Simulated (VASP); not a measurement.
## Run report: GeSi$_{3}$, geometry relaxation (part 4 of 4)

GeSi$_{3}$ (P1, 8 atoms in the cell); Kohn-Sham DFT of a periodic cell, PBE, VASP PAW PBE potentials, recommended, no spin polarisation (VASP 6.6.1); cutoff 520 eV, 4×4×4 k-mesh, Gaussian smearing of 0.15 eV. The structure was built on a prototype by a generator; it need not be a known phase.

Geometry of the input (Å; fractional positions):
```
3.9574  2.1784  3.2870
-3.9650  2.3636  3.1653
0.1566  -4.4621  3.1697
Si 0.6205  0.1012  0.6185
Si 0.3627  0.3644  0.8746
Si 0.8631  0.3732  0.3799
Si 0.3818  0.8873  0.3781
Si 0.1283  0.6143  0.6073
Si 0.6090  0.6286  0.1163
Ge 0.8513  0.8885  0.9000
Ge 0.1301  0.1630  0.1352
```

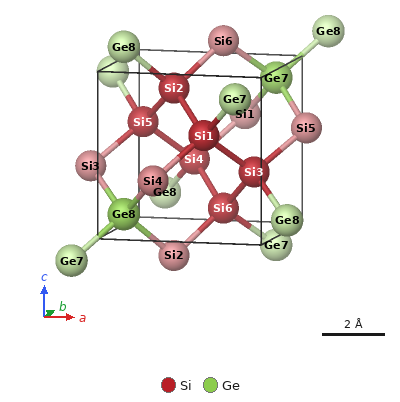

The geometry at step 9, counting from 0 (ball-and-stick view of the cell of the calculation, seen slightly off an axis; neighbours outside the cell are drawn fainter; atoms are numbered from 1 in the order of the input).

CONTCAR
```
Si3Ge
   1.00000000000000
     3.9150051773930050    2.2591032019030055    3.1935774617296198
    -3.9149159015396635    2.2613784720482761    3.1937808793578859
    -0.0000403317479907   -4.5190293687408012    3.1942347004272893
  Si              Ge
     6     2
Direct
     0.6149297342893520    0.1301145920003422    0.6236041256734298
     0.3714006741190118    0.3813264164582407    0.8724618482327877
     0.8644062519643644    0.3795890401130384    0.3790330721335323
     0.3712468388460458    0.8738284317252385    0.3793579290846573
     0.1201826898263776    0.6244280602007518    0.6228684976649637
     0.6156818442811886    0.6246363778761920    0.1290345793484465
     0.8660036308409176    0.8751659928529412    0.8737657788748626
     0.1228431658327478    0.1315826787732474    0.1298919789873210

  0.00000000E+00  0.00000000E+00  0.00000000E+00
  0.00000000E+00  0.00000000E+00  0.00000000E+00
  0.00000000E+00  0.00000000E+00  0.00000000E+00
  0.00000000E+00  0.00000000E+00  0.00000000E+00
  0.00000000E+00  0.00000000E+00  0.00000000E+00
  0.00000000E+00  0.00000000E+00  0.00000000E+00
  0.00000000E+00  0.00000000E+00  0.00000000E+00
  0.00000000E+00  0.00000000E+00  0.00000000E+00
```

Trajectory as extended XYZ (Å, eV, eV/Å), 18 frames, from step=0 to step=17
```
8
Lattice="3.9574 2.1784 3.2870 -3.9650 2.3636 3.1653 0.1566 -4.4621 3.1697" Properties=species:S:1:pos:R:3:forces:R:3 step=0 energy=-40.44943
Si    2.1509   -1.1690    4.3206   -0.6669   0.0200   1.8463
Si    0.1273   -2.2511    5.1177   -0.1739   2.7266   0.5256
Si    1.9950    1.0670    5.2226   -1.6641  -0.3536   0.2285
Si   -1.9482    1.2417    5.2623   -0.3735  -0.3576  -1.9666
Si   -1.8332   -0.9786    4.2911   -0.7653  -0.8204   0.9111
Si   -0.0640    2.2934    4.3602    0.7701  -1.1746  -0.2423
Ge   -0.0130   -0.0616    8.4634    1.4287   1.6048   0.0525
Ge   -0.1105    0.0656    1.3720    1.4449  -1.6453  -1.3551
8
Lattice="3.8991 2.3417 3.2672 -3.8732 2.3341 3.2430 0.0039 -4.5520 3.1694" Properties=species:S:1:pos:R:3:forces:R:3 step=1 energy=-41.21330
Si    1.9970   -1.1257    4.4060   -0.7824   0.6041  -0.4256
Si    0.0008   -2.1466    5.1648    0.1809  -0.6973   0.1710
Si    1.8416    1.1435    5.2464    0.3641  -0.0949   0.2506
Si   -1.9636    1.2254    5.2283    0.6272  -0.6957   0.1951
Si   -1.9147   -1.0716    4.3807   -0.9704   0.1047   0.0861
Si   -0.0243    2.3067    4.3845   -0.2023   0.4260   0.1803
Ge   -0.0489    0.0514    8.5173    1.2802  -0.2924  -0.1766
Ge   -0.0565   -0.0099    1.3151   -0.4973   0.6455  -0.2809
8
Lattice="3.9099 2.3114 3.2709 -3.8902 2.3396 3.2286 0.0322 -4.5353 3.1694" Properties=species:S:1:pos:R:3:forces:R:3 step=2 energy=-41.24881
Si    2.0255   -1.1337    4.3902   -0.7598   0.4844  -0.0796
Si    0.0244   -2.1659    5.1561    0.0493  -0.2195   0.1858
Si    1.8701    1.1292    5.2420   -0.0190  -0.0654   0.2098
Si   -1.9607    1.2284    5.2346    0.3745  -0.5970  -0.1361
Si   -1.8996   -1.0544    4.3641   -0.9110  -0.0884   0.2440
Si   -0.0317    2.3042    4.3799    0.0251   0.1500   0.1667
Ge   -0.0422    0.0305    8.5073    1.3297   0.0156  -0.1678
Ge   -0.0666    0.0041    1.3256   -0.0887   0.3204  -0.4229
8
Lattice="3.9069 2.2526 3.2047 -3.8915 2.2704 3.1752 0.0210 -4.5054 3.1791" Properties=species:S:1:pos:R:3:forces:R:3 step=3 energy=-41.41510
Si    1.9763   -1.1373    4.3586    0.0354  -0.1711  -0.1723
Si    0.0142   -2.1783    5.1320   -0.1998  -0.2318  -0.0013
Si    1.8496    1.0583    5.1801    0.2198   0.3766   0.0801
Si   -1.9524    1.1271    5.1463    0.0754  -0.0081   0.1425
Si   -1.9557   -1.0965    4.3467   -0.1197  -0.2226   0.0395
Si   -0.0288    2.2274    4.3136   -0.0003   0.0213   0.1890
Ge    0.0165   -0.0424    8.4038    0.0861   0.1776  -0.3136
Ge   -0.0621   -0.0063    1.2814   -0.0968   0.0582   0.0361
8
Lattice="3.9070 2.2531 3.2052 -3.8915 2.2709 3.1756 0.0211 -4.5056 3.1790" Properties=species:S:1:pos:R:3:forces:R:3 step=4 energy=-41.41514
Si    1.9767   -1.1373    4.3589    0.0277  -0.1677  -0.1690
Si    0.0142   -2.1782    5.1322   -0.2030  -0.2315   0.0039
Si    1.8498    1.0589    5.1806    0.2139   0.3738   0.0867
Si   -1.9525    1.1279    5.1470    0.0748  -0.0148   0.1379
Si   -1.9552   -1.0962    4.3468   -0.1315  -0.2203   0.0450
Si   -0.0289    2.2280    4.3141   -0.0033   0.0209   0.1914
Ge    0.0161   -0.0418    8.4046    0.1179   0.1805  -0.3150
Ge   -0.0621   -0.0062    1.2818   -0.0965   0.0591   0.0191
8
Lattice="3.9110 2.2582 3.1979 -3.9070 2.2655 3.1899 0.0062 -4.5162 3.1902" Properties=species:S:1:pos:R:3:forces:R:3 step=5 energy=-41.43665
Si    1.9651   -1.1467    4.3562   -0.0795  -0.0312  -0.0098
Si   -0.0123   -2.1971    5.1459   -0.0416  -0.1075   0.0460
Si    1.8500    1.0739    5.1893    0.1865   0.0913  -0.0145
Si   -1.9652    1.1172    5.1652    0.0086   0.0167   0.0704
Si   -1.9849   -1.1168    4.3658    0.0590  -0.0351  -0.0217
Si   -0.0374    2.2273    4.3294   -0.0255   0.0103   0.0989
Ge    0.0057   -0.0417    8.4052   -0.1373   0.0649  -0.1005
Ge   -0.0696   -0.0048    1.2822    0.0298  -0.0094  -0.0688
8
Lattice="3.9120 2.2596 3.1960 -3.9112 2.2640 3.1937 0.0022 -4.5190 3.1931" Properties=species:S:1:pos:R:3:forces:R:3 step=6 energy=-41.43765
Si    1.9620   -1.1493    4.3555   -0.1099   0.0072   0.0300
Si   -0.0194   -2.2022    5.1496   -0.0031  -0.0784   0.0608
Si    1.8501    1.0779    5.1917    0.1675   0.0144  -0.0383
Si   -1.9686    1.1144    5.1700   -0.0095   0.0219   0.0520
Si   -1.9928   -1.1223    4.3709    0.1316   0.0212  -0.0291
Si   -0.0397    2.2271    4.3335   -0.0344   0.0069   0.0662
Ge    0.0030   -0.0416    8.4054   -0.2059   0.0340  -0.0479
Ge   -0.0717   -0.0044    1.2823    0.0636  -0.0273  -0.0937
8
Lattice="3.9082 2.2594 3.1861 -3.9102 2.2560 3.1930 -0.0061 -4.5159 3.1915" Properties=species:S:1:pos:R:3:forces:R:3 step=7 energy=-41.44378
Si    1.9486   -1.1492    4.3482   -0.1520   0.0468   0.0632
Si   -0.0299   -2.2085    5.1476    0.0286  -0.0425   0.0852
Si    1.8540    1.0802    5.1816    0.1074  -0.0117  -0.0422
Si   -1.9718    1.1087    5.1686    0.0012  -0.0045   0.0091
Si   -1.9938   -1.1268    4.3677    0.0606   0.0190  -0.0179
Si   -0.0440    2.2229    4.3321   -0.0203  -0.0231   0.0537
Ge   -0.0142   -0.0423    8.3891   -0.0952   0.0435  -0.0523
Ge   -0.0708   -0.0058    1.2757    0.0698  -0.0273  -0.0989
8
Lattice="3.9022 2.2592 3.1709 -3.9088 2.2436 3.1920 -0.0189 -4.5111 3.1889" Properties=species:S:1:pos:R:3:forces:R:3 step=8 energy=-41.44548
Si    1.9278   -1.1491    4.3371   -0.2062   0.1127   0.1213
Si   -0.0459   -2.2183    5.1444    0.0749   0.0187   0.1003
Si    1.8600    1.0837    5.1660   -0.0295  -0.0622  -0.0569
Si   -1.9766    1.0999    5.1665    0.0315  -0.0419  -0.0464
Si   -1.9954   -1.1338    4.3628   -0.0439   0.0279   0.0048
Si   -0.0508    2.2164    4.3300    0.0244  -0.0711   0.0282
Ge   -0.0405   -0.0434    8.3640    0.0611   0.0463  -0.0442
Ge   -0.0696   -0.0080    1.2656    0.0878  -0.0305  -0.1071
8
Lattice="3.9041 2.2593 3.1758 -3.9093 2.2476 3.1923 -0.0148 -4.5126 3.1898" Properties=species:S:1:pos:R:3:forces:R:3 step=9 energy=-41.44603
Si    1.9345   -1.1492    4.3407   -0.1897   0.0881   0.1138
Si   -0.0408   -2.2151    5.1454    0.0630  -0.0013   0.0913
Si    1.8581    1.0826    5.1710    0.0078  -0.0480  -0.0593
Si   -1.9750    1.1028    5.1672    0.0259  -0.0293  -0.0205
Si   -1.9949   -1.1316    4.3644   -0.0042   0.0202   0.0043
Si   -0.0486    2.2184    4.3307    0.0114  -0.0530   0.0399
Ge   -0.0321   -0.0431    8.3721   -0.0040   0.0547  -0.0560
Ge   -0.0700   -0.0073    1.2689    0.0898  -0.0314  -0.1136
8
Lattice="3.9054 2.2581 3.1787 -3.9104 2.2500 3.1924 -0.0115 -4.5144 3.1916" Properties=species:S:1:pos:R:3:forces:R:3 step=10 energy=-41.45077
Si    1.9278   -1.1485    4.3471   -0.1143   0.0847   0.0564
Si   -0.0373   -2.2198    5.1529   -0.0080  -0.0066   0.0838
Si    1.8663    1.0830    5.1720   -0.0379  -0.0281  -0.0220
Si   -1.9732    1.1031    5.1705   -0.0107  -0.0390  -0.0111
Si   -1.9911   -1.1315    4.3657    0.0076   0.0099  -0.0061
Si   -0.0487    2.2177    4.3372    0.0484  -0.0432   0.0347
Ge   -0.0336   -0.0396    8.3712    0.0243   0.0327  -0.0505
Ge   -0.0654   -0.0087    1.2630    0.0906  -0.0104  -0.0852
8
Lattice="3.9072 2.2565 3.1826 -3.9120 2.2533 3.1926 -0.0072 -4.5168 3.1941" Properties=species:S:1:pos:R:3:forces:R:3 step=11 energy=-41.45467
Si    1.9188   -1.1477    4.3557   -0.0248   0.0757   0.0052
Si   -0.0326   -2.2261    5.1630   -0.0899  -0.0211   0.0856
Si    1.8773    1.0835    5.1733   -0.1042   0.0045   0.0300
Si   -1.9707    1.1034    5.1750   -0.0487  -0.0591   0.0113
Si   -1.9861   -1.1314    4.3675    0.0155  -0.0095  -0.0102
Si   -0.0489    2.2168    4.3459    0.1111  -0.0150   0.0229
Ge   -0.0356   -0.0349    8.3700    0.0294   0.0185  -0.0677
Ge   -0.0593   -0.0106    1.2551    0.1116   0.0060  -0.0771
8
Lattice="3.9107 2.2532 3.1903 -3.9151 2.2599 3.1929 0.0015 -4.5216 3.1991" Properties=species:S:1:pos:R:3:forces:R:3 step=12 energy=-41.45389
Si    1.9008   -1.1460    4.3729    0.1598   0.0578  -0.0889
Si   -0.0233   -2.2387    5.1831   -0.2648  -0.0480   0.0769
Si    1.8994    1.0845    5.1759   -0.2418   0.0574   0.1300
Si   -1.9657    1.1042    5.1839   -0.1244  -0.0881   0.0434
Si   -1.9760   -1.1313    4.3712    0.0358  -0.0370  -0.0323
Si   -0.0492    2.2148    4.3633    0.2250   0.0269   0.0086
Ge   -0.0398   -0.0256    8.3676    0.0589  -0.0185  -0.0894
Ge   -0.0471   -0.0144    1.2393    0.1514   0.0495  -0.0484
8
Lattice="3.9089 2.2549 3.1863 -3.9135 2.2565 3.1927 -0.0030 -4.5191 3.1965" Properties=species:S:1:pos:R:3:forces:R:3 step=13 energy=-41.45576
Si    1.9102   -1.1469    4.3640    0.0519   0.0645  -0.0349
Si   -0.0282   -2.2322    5.1726   -0.1819  -0.0230   0.0750
Si    1.8879    1.0840    5.1746   -0.1693   0.0315   0.0796
Si   -1.9683    1.1038    5.1793   -0.0824  -0.0791   0.0360
Si   -1.9812   -1.1314    4.3693    0.0311  -0.0301  -0.0151
Si   -0.0490    2.2158    4.3542    0.1723   0.0086   0.0237
Ge   -0.0377   -0.0304    8.3688    0.0320   0.0093  -0.0879
Ge   -0.0535   -0.0124    1.2475    0.1463   0.0183  -0.0766
8
Lattice="3.9119 2.2580 3.1877 -3.9152 2.2576 3.1939 -0.0041 -4.5206 3.1959" Properties=species:S:1:pos:R:3:forces:R:3 step=14 energy=-41.45943
Si    1.9032   -1.1418    4.3671    0.0506   0.0263  -0.0302
Si   -0.0330   -2.2362    5.1799   -0.1417  -0.0392   0.0417
Si    1.8912    1.0885    5.1759   -0.0879   0.0582   0.0711
Si   -1.9701    1.1025    5.1831   -0.0356  -0.0585   0.0100
Si   -1.9794   -1.1323    4.3692   -0.0049  -0.0202  -0.0131
Si   -0.0442    2.2172    4.3608    0.1075   0.0160   0.0282
Ge   -0.0411   -0.0239    8.3630    0.0573  -0.0068  -0.0761
Ge   -0.0453   -0.0129    1.2391    0.0547   0.0241  -0.0316
8
Lattice="3.9154 2.2617 3.1894 -3.9171 2.2589 3.1953 -0.0053 -4.5224 3.1952" Properties=species:S:1:pos:R:3:forces:R:3 step=15 energy=-41.46111
Si    1.8950   -1.1359    4.3708    0.0376  -0.0136  -0.0380
Si   -0.0386   -2.2409    5.1884   -0.0841  -0.0439   0.0074
Si    1.8950    1.0939    5.1776    0.0040   0.0763   0.0656
Si   -1.9723    1.1008    5.1875    0.0248  -0.0417   0.0027
Si   -1.9773   -1.1334    4.3691   -0.0449  -0.0162  -0.0041
Si   -0.0386    2.2187    4.3686    0.0129   0.0289   0.0371
Ge   -0.0451   -0.0162    8.3562    0.0797  -0.0175  -0.0762
Ge   -0.0358   -0.0135    1.2293   -0.0300   0.0278   0.0053
8
Lattice="3.9152 2.2600 3.1921 -3.9157 2.2605 3.1943 -0.0018 -4.5202 3.1946" Properties=species:S:1:pos:R:3:forces:R:3 step=16 energy=-41.46253
Si    1.8970   -1.1351    4.3711    0.0251  -0.0090  -0.0122
Si   -0.0388   -2.2412    5.1900   -0.0457  -0.0169   0.0056
Si    1.8970    1.0968    5.1815    0.0068   0.0377   0.0313
Si   -1.9691    1.1006    5.1880    0.0053  -0.0205   0.0023
Si   -1.9752   -1.1319    4.3682   -0.0125  -0.0028  -0.0023
Si   -0.0362    2.2198    4.3717    0.0033   0.0116   0.0176
Ge   -0.0390   -0.0142    8.3533    0.0200  -0.0067  -0.0305
Ge   -0.0347   -0.0125    1.2281   -0.0023   0.0067  -0.0117
8
Lattice="3.9150 2.2591 3.1936 -3.9149 2.2614 3.1938 -0.0000 -4.5190 3.1942" Properties=species:S:1:pos:R:3:forces:R:3 step=17 energy=-41.46285
Si    1.8980   -1.1347    4.3713    0.0161  -0.0102   0.0028
Si   -0.0389   -2.2413    5.1908   -0.0243   0.0016   0.0043
Si    1.8981    1.0983    5.1836    0.0144   0.0181   0.0118
Si   -1.9675    1.1004    5.1882   -0.0023  -0.0037   0.0027
Si   -1.9741   -1.1312    4.3677    0.0054   0.0055  -0.0021
Si   -0.0350    2.2203    4.3733   -0.0100  -0.0036   0.0001
Ge   -0.0358   -0.0131    8.3518   -0.0068  -0.0038  -0.0042
Ge   -0.0342   -0.0119    1.2275    0.0075  -0.0038  -0.0154
```

Summary

| quantity | value |
| --- | --- |
| outcome | converged |
| space group (tolerance 0.01 Å) | P1 (1) → R3m (160) |
| electrons treated | 52 |
| free energy | −41.4628 eV |
| gap on the k-point mesh | 0.44 eV |
| pressure | −0.11 GPa |
| final volume | 169.53 Å³ |
| largest force (length of the vector) at the end | 0.026 eV/Å |
| final cell | a = 5.534 Å, b = 5.535 Å, c = 5.534 Å, α = 90.03°, β = 90.02°, γ = 90.03° |
| hardware | 2 threads of Intel Xeon (Granite Rapids), 64 GiB of memory available, shared host |
| wall time | 2.6 min (CPU time 5.2 min) |
| peak memory | 0.26 GiB |

Refining the calculation:

There is a warning in the output of the VASP run above:

```
You have a (more or less) 'small supercell' and for smaller cells
it is recommended to use the reciprocal-space projection scheme!
The real-space optimization is not efficient for small cells and it
is also less accurate ...
Therefore, set LREAL=.FALSE. in the INCAR file.
```

LREAL = Auto evaluates the projectors on a real-space grid. That approximation is meant to save time in large cells, and LREAL = .FALSE. avoids its error.

So the calculation was run again with this line in the INCAR, and nothing else changed:

```
LREAL = .FALSE.
```

The warning no longer appears.

|  | first run | second run |
| --- | --- | --- |
| energy per atom, σ → 0 (eV) | -5.1828 | -5.1827 |
| relaxed volume per atom (Å³) | 21.19 | 21.15 |
| relaxed length of the first cell vector (Å) | 5.534 | 5.531 |
| relaxed length of the second cell vector (Å) | 5.535 | 5.531 |
| relaxed length of the third cell vector (Å) | 5.534 | 5.530 |
| gap on the k mesh (eV) | 0.44 | 0.44 |

Here the values hardly move, which could only be known by checking.

Both runs used VASP 6.6.1, the later one in a build with local bug fixes. The second took 8.7 min on one core of an Intel Xeon 6975P-C, on a shared host.

Launch command:

```sh
cat potpaw_PBE.64/Si/POTCAR potpaw_PBE.64/Ge_d/POTCAR > POTCAR
mpirun -np 2 vasp_std > vasp.out
```
